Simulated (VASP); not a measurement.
## Run report: CdTe, geometry relaxation (part 2 of 2)

The same run, continued: CdTe (F-43m, 2 atoms in the cell); Kohn-Sham DFT of a periodic cell, PBE, VASP PAW PBE potentials, recommended, no spin polarisation (VASP 6.6.1); cutoff 250 eV, 8×8×8 k-mesh, Gaussian smearing of 0.02 eV. The structure derives from an entry of the Crystallography Open Database.

Geometry of the input (Å; fractional positions):
```
-0.0000  3.2094  3.2094
3.2094  -0.0000  3.2094
3.2094  3.2094  -0.0000
Cd 0.0000  0.0000  0.0000
Te 0.2500  0.2500  0.2500
```

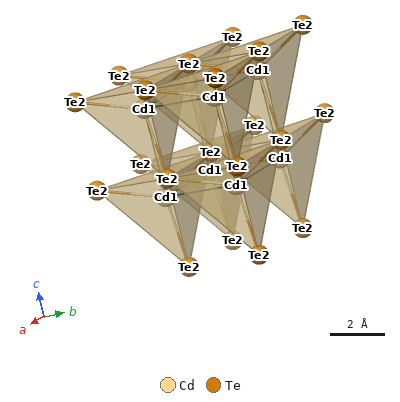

**Figure 1.** The geometry at step 1, counting from 0 (polyhedral view of the cell of the calculation, seen slightly off an axis; polyhedra are completed across the faces of the cell; atoms are numbered from 1 in the order of the input).

Parts of OUTCAR, continued
```
 maximum number of plane-waves:       609
   NGX = 11   NGY = 11   NGZ = 11

--------------------------------------- Ionic step        1  -------------------------------------------

 number of electron      17.9999965 magnetization

 Free energy of the ion-electron system (eV)
  ---------------------------------------------------
  ext. energy  EPLUGINS =         0.00000000
  ---------------------------------------------------
  free energy    TOTEN  =        -4.70975568 eV

  energy without entropy =       -4.70975568  energy(sigma->0) =       -4.70975568

------------------------ aborting loop because EDIFF is reached ----------------------------------------

  FORCE on cell =-STRESS in cart. coord.  units (eV):
  Direction    XX          YY          ZZ          XY          YZ          ZX
  --------------------------------------------------------------------------------------
  -------------------------------------------------------------------------------------
  Total        0.0682214      0.0682214      0.0682214      0.0000000      0.0000000      0.0000000
  in kB        1.6531650      1.6531650      1.6531650      0.0000000      0.0000000      0.0000000
  external PRESSURE =       1.6531650 kB  Pullay stress =       0.0000000 kB

 VOLUME and BASIS-vectors are now :
 -----------------------------------------------------------------------------
  energy-cutoff  :      250.00
  volume of cell :       66.12
      direct lattice vectors                 reciprocal lattice vectors
     0.000000000  3.209432687  3.209432687    -0.155790773  0.155790773  0.155790773
     3.209432687  0.000000000  3.209432687     0.155790773 -0.155790773  0.155790773
     3.209432687  3.209432687  0.000000000     0.155790773  0.155790773 -0.155790773

 POSITION                                       TOTAL-FORCE (eV/Angst)
 -----------------------------------------------------------------------------------
      0.00000      0.00000      0.00000        -0.000000      0.000000      0.000000
      1.60472      1.60472      1.60472         0.000000     -0.000000     -0.000000
 -----------------------------------------------------------------------------------
    total drift:                               -0.000004     -0.000004     -0.000005

  FREE ENERGIE OF THE ION-ELECTRON SYSTEM (eV)
  ---------------------------------------------------
  free  energy   TOTEN  =        -4.7097556772 eV

  energy  without entropy=       -4.7097556772  energy(sigma->0) =       -4.70975568

--------------------------------------- Ionic step        2  -------------------------------------------

 number of electron      17.9999961 magnetization

------------------------ aborting loop because EDIFF is reached ----------------------------------------

  FORCE on cell =-STRESS in cart. coord.  units (eV):
  Direction    XX          YY          ZZ          XY          YZ          ZX
  --------------------------------------------------------------------------------------
  -------------------------------------------------------------------------------------
  Total       -0.1088283     -0.1088283     -0.1088283      0.0000000      0.0000000      0.0000000
  in kB       -2.6241917     -2.6241917     -2.6241917      0.0000000      0.0000000      0.0000000
  external PRESSURE =      -2.6241917 kB  Pullay stress =       0.0000000 kB

 VOLUME and BASIS-vectors are now :
 -----------------------------------------------------------------------------
  energy-cutoff  :      250.00
  volume of cell :       66.44
      direct lattice vectors                 reciprocal lattice vectors
    -0.000000000  3.214714097  3.214714097    -0.155534827  0.155534827  0.155534827
     3.214714097  0.000000000  3.214714097     0.155534827 -0.155534827  0.155534827
     3.214714097  3.214714097 -0.000000000     0.155534827  0.155534827 -0.155534827

 POSITION                                       TOTAL-FORCE (eV/Angst)
 -----------------------------------------------------------------------------------
      3.21471      3.21471     -0.00000        -0.000000     -0.000000     -0.000000
      1.60736      1.60736      1.60736         0.000000      0.000000      0.000000
 -----------------------------------------------------------------------------------
    total drift:                               -0.000004     -0.000004     -0.000005

  FREE ENERGIE OF THE ION-ELECTRON SYSTEM (eV)
  ---------------------------------------------------
  free  energy   TOTEN  =        -4.7096499307 eV

  energy  without entropy=       -4.7096499307  energy(sigma->0) =       -4.70964993

--------------------------------------- Ionic step        3  -------------------------------------------

 number of electron      17.9999963 magnetization

 Free energy of the ion-electron system (eV)
  ---------------------------------------------------
  ext. energy  EPLUGINS =         0.00000000
  ---------------------------------------------------
  free energy    TOTEN  =        -4.70981854 eV

  energy without entropy =       -4.70981854  energy(sigma->0) =       -4.70981854

 E-fermi :   2.7111     XC(G=0):  -8.7045

 val. band max:        2.5969068163   @ k =   0.0000   0.0000   0.0000
 cond. band min:       3.4494597875   @ k =   0.0000   0.0000   0.0000
 fundamental gap:      0.8525529711
 Fermi energy:         2.7111355567

 k-point     1 :       0.0000    0.0000    0.0000
  band No.  band energies     occupation
      1      -8.7334      2.00000
      2      -5.8343      2.00000
      3      -5.8343      2.00000
      4      -5.8343      2.00000
      5      -5.5560      2.00000
      6      -5.5560      2.00000
      7       2.5969      2.00000
      8       2.5969      2.00000
      9       2.5969      2.00000
     10       3.4495      0.00000
     11       7.1808      0.00000
     12       7.1808      0.00000
     13       7.1808      0.00000

 k-point     2 :       0.1250    0.0000    0.0000
  band No.  band energies     occupation
      1      -8.6719      2.00000
      2      -5.8149      2.00000
      3      -5.8149      2.00000
      4      -5.7808      2.00000
      5      -5.5482      2.00000
      6      -5.5482      2.00000
      7       1.3546      2.00000
      8       2.4539      2.00000
      9       2.4539      2.00000
     10       4.3199      0.00000
     11       7.1855      0.00000
     12       7.4012      0.00000
     13       7.4012      0.00000

 k-point     3 :       0.2500    0.0000    0.0000
  band No.  band energies     occupation
      1      -8.5228      2.00000
      2      -5.7906      2.00000
      3      -5.7906      2.00000
      4      -5.6212      2.00000
      5      -5.5524      2.00000
      6      -5.5524      2.00000
      7      -0.2032      2.00000
      8       2.1459      2.00000
      9       2.1459      2.00000
     10       4.6322      0.00000
     11       7.7478      0.00000
     12       7.7478      0.00000
     13       8.0233      0.00000

 k-point     4 :       0.3750    0.0000    0.0000
  band No.  band energies     occupation
      1      -8.3757      2.00000
      2      -5.7712      2.00000
      3      -5.7712      2.00000
      4      -5.5487      2.00000
      5      -5.5487      2.00000
      6      -5.3488      2.00000
      7      -1.4577      2.00000
      8       1.8818      2.00000
      9       1.8818      2.00000
     10       4.5115      0.00000
     11       7.8115      0.00000
     12       7.8116      0.00000
     13       9.3420      0.00000

 k-point     5 :       0.5000    0.0000    0.0000
  band No.  band energies     occupation
      1      -8.3155      2.00000
      2      -5.7626      2.00000
      3      -5.7626      2.00000
      4      -5.5376      2.00000
      5      -5.5376      2.00000
      6      -5.1608      2.00000
      7      -1.9845      2.00000
      8       1.7822      2.00000
      9       1.7822      2.00000
     10       4.4420      0.00000
     11       7.7772      0.00000
     12       7.7772      0.00000
     13       9.7026      0.00000

 [... the levels of 18 k-points are left out ...]

 k-point    24 :      -0.3750    0.2500    0.1250
  band No.  band energies     occupation
      1      -8.2535      2.00000
      2      -5.7350      2.00000
      3      -5.7209      2.00000
      4      -5.5657      2.00000
      5      -5.5453      2.00000
      6      -5.0665      2.00000
      7      -1.7819      2.00000
      8       0.4376      2.00000
      9       1.2644      2.00000
     10       5.8922      0.00000
     11       7.1700      0.00000
     12       8.6214      0.00000
     13       9.8629      0.00000

 [... further k-points ...]

------------------------ aborting loop because EDIFF is reached ----------------------------------------

  FORCE on cell =-STRESS in cart. coord.  units (eV):
  Direction    XX          YY          ZZ          XY          YZ          ZX
  --------------------------------------------------------------------------------------
  -------------------------------------------------------------------------------------
  Total        0.0019572      0.0019572      0.0019572     -0.0000000      0.0000000     -0.0000000
  in kB        0.0473405      0.0473405      0.0473405     -0.0000000      0.0000000     -0.0000000
  external PRESSURE =       0.0473405 kB  Pullay stress =       0.0000000 kB

 VOLUME and BASIS-vectors are now :
 -----------------------------------------------------------------------------
  energy-cutoff  :      250.00
  volume of cell :       66.24
      direct lattice vectors                 reciprocal lattice vectors
    -0.000000000  3.211420821  3.211420821    -0.155694326  0.155694326  0.155694326
     3.211420821  0.000000000  3.211420821     0.155694326 -0.155694326  0.155694326
     3.211420821  3.211420821 -0.000000000     0.155694326  0.155694326 -0.155694326

 POSITION                                       TOTAL-FORCE (eV/Angst)
 -----------------------------------------------------------------------------------
      0.00000      0.00000      0.00000         0.000000      0.000000      0.000000
      1.60571      1.60571      1.60571        -0.000000     -0.000000     -0.000000
 -----------------------------------------------------------------------------------
    total drift:                               -0.000004     -0.000004     -0.000005

  FREE ENERGIE OF THE ION-ELECTRON SYSTEM (eV)
  ---------------------------------------------------
  free  energy   TOTEN  =        -4.7098185387 eV

  energy  without entropy=       -4.7098185387  energy(sigma->0) =       -4.70981854

 reached required accuracy - stopping structural energy minimisation
```

CONTCAR
```
CdTe
   1.00000000000000
    -0.0000000000000000    3.2114208214708388    3.2114208214708388
     3.2114208214708388    0.0000000000000000    3.2114208214708388
     3.2114208214708388    3.2114208214708388   -0.0000000000000000
  Cd              Te
     1     1
Direct
     0.0000000000000000    0.0000000000000000    0.0000000000000000
     0.2500000000000000    0.2500000000000000    0.2500000000000000

  0.00000000E+00  0.00000000E+00  0.00000000E+00
  0.00000000E+00  0.00000000E+00  0.00000000E+00
```

Trajectory as extended XYZ (Å, eV, eV/Å), 3 frames, from step=0 to step=2
```
2
Lattice="0.0000 3.2094 3.2094 3.2094 0.0000 3.2094 3.2094 3.2094 0.0000" Properties=species:S:1:pos:R:3:forces:R:3 step=0 energy=-4.70976
Cd    0.0000    0.0000    0.0000    0.0000   0.0000   0.0000
Te    1.6047    1.6047    1.6047    0.0000   0.0000   0.0000
2
Lattice="-0.0000 3.2147 3.2147 3.2147 0.0000 3.2147 3.2147 3.2147 -0.0000" Properties=species:S:1:pos:R:3:forces:R:3 step=1 energy=-4.70965
Cd    3.2147    3.2147    0.0000    0.0000   0.0000   0.0000
Te    1.6074    1.6074    1.6074    0.0000   0.0000   0.0000
2
Lattice="-0.0000 3.2114 3.2114 3.2114 0.0000 3.2114 3.2114 3.2114 -0.0000" Properties=species:S:1:pos:R:3:forces:R:3 step=2 energy=-4.70982
Cd    0.0000    0.0000    0.0000    0.0000   0.0000   0.0000
Te    1.6057    1.6057    1.6057    0.0000   0.0000   0.0000
```

Results in brief

- outcome: converged
- space group (tolerance 0.01 Å): F-43m (216)
- electrons treated: 18
- free energy: −4.7098 eV
- Fermi energy: 2.711 eV
- gap on the k-point mesh: 0.85 eV
- pressure: 0.00 GPa
- final volume: 66.24 Å³
- largest force (length of the vector) at the end: under 0.001 eV/Å
- final cell: a = 4.542 Å, b = 4.542 Å, c = 4.542 Å, α = 60.00°, β = 60.00°, γ = 60.00°
- hardware: 1 thread of Intel Xeon @ 2.90GHz (Ice Lake), 64 GiB of memory available, shared host
- wall time: 13 s
- peak memory: 0.14 GiB

Checking the settings:

There is a fault in the input of the VASP run above. ENCUT = 250 eV lies below the default cutoff (ENMAX) of the Cd potential. An incomplete basis shows most in the stress, where it acts as a false pressure (Pulay stress), and so also in a relaxed cell. The usual choice for stresses is about 1.3 times the largest ENMAX.

The run was repeated with this line in the INCAR, all else as before:

```
ENCUT = 360
```

|  | first run | second run |
| --- | --- | --- |
| relaxed volume per atom (Å³) | 33.12 | 36.12 |
| relaxed length of the first cell vector (Å) | 4.542 | 4.675 |
| gap on the k mesh (eV) | 0.85 | 0.59 |

With the change the relaxed volume per atom grows by 3.00 Å³ (9.1 %) and the gap falls by 0.26 eV. As far as this setting goes, the second run's values are the better ones. The other settings and the input cell are as before, and weren't tested.

Both runs used VASP 6.6.1, the later one in a build with local bug fixes that don't change this comparison. The second took 35 s on one core of an Intel Xeon Platinum 8259CL, on a shared host.

The run was launched with:

```sh
cat potpaw_PBE.64/Cd/POTCAR potpaw_PBE.64/Te/POTCAR > POTCAR
mpirun -np 1 vasp_std > vasp.out
```
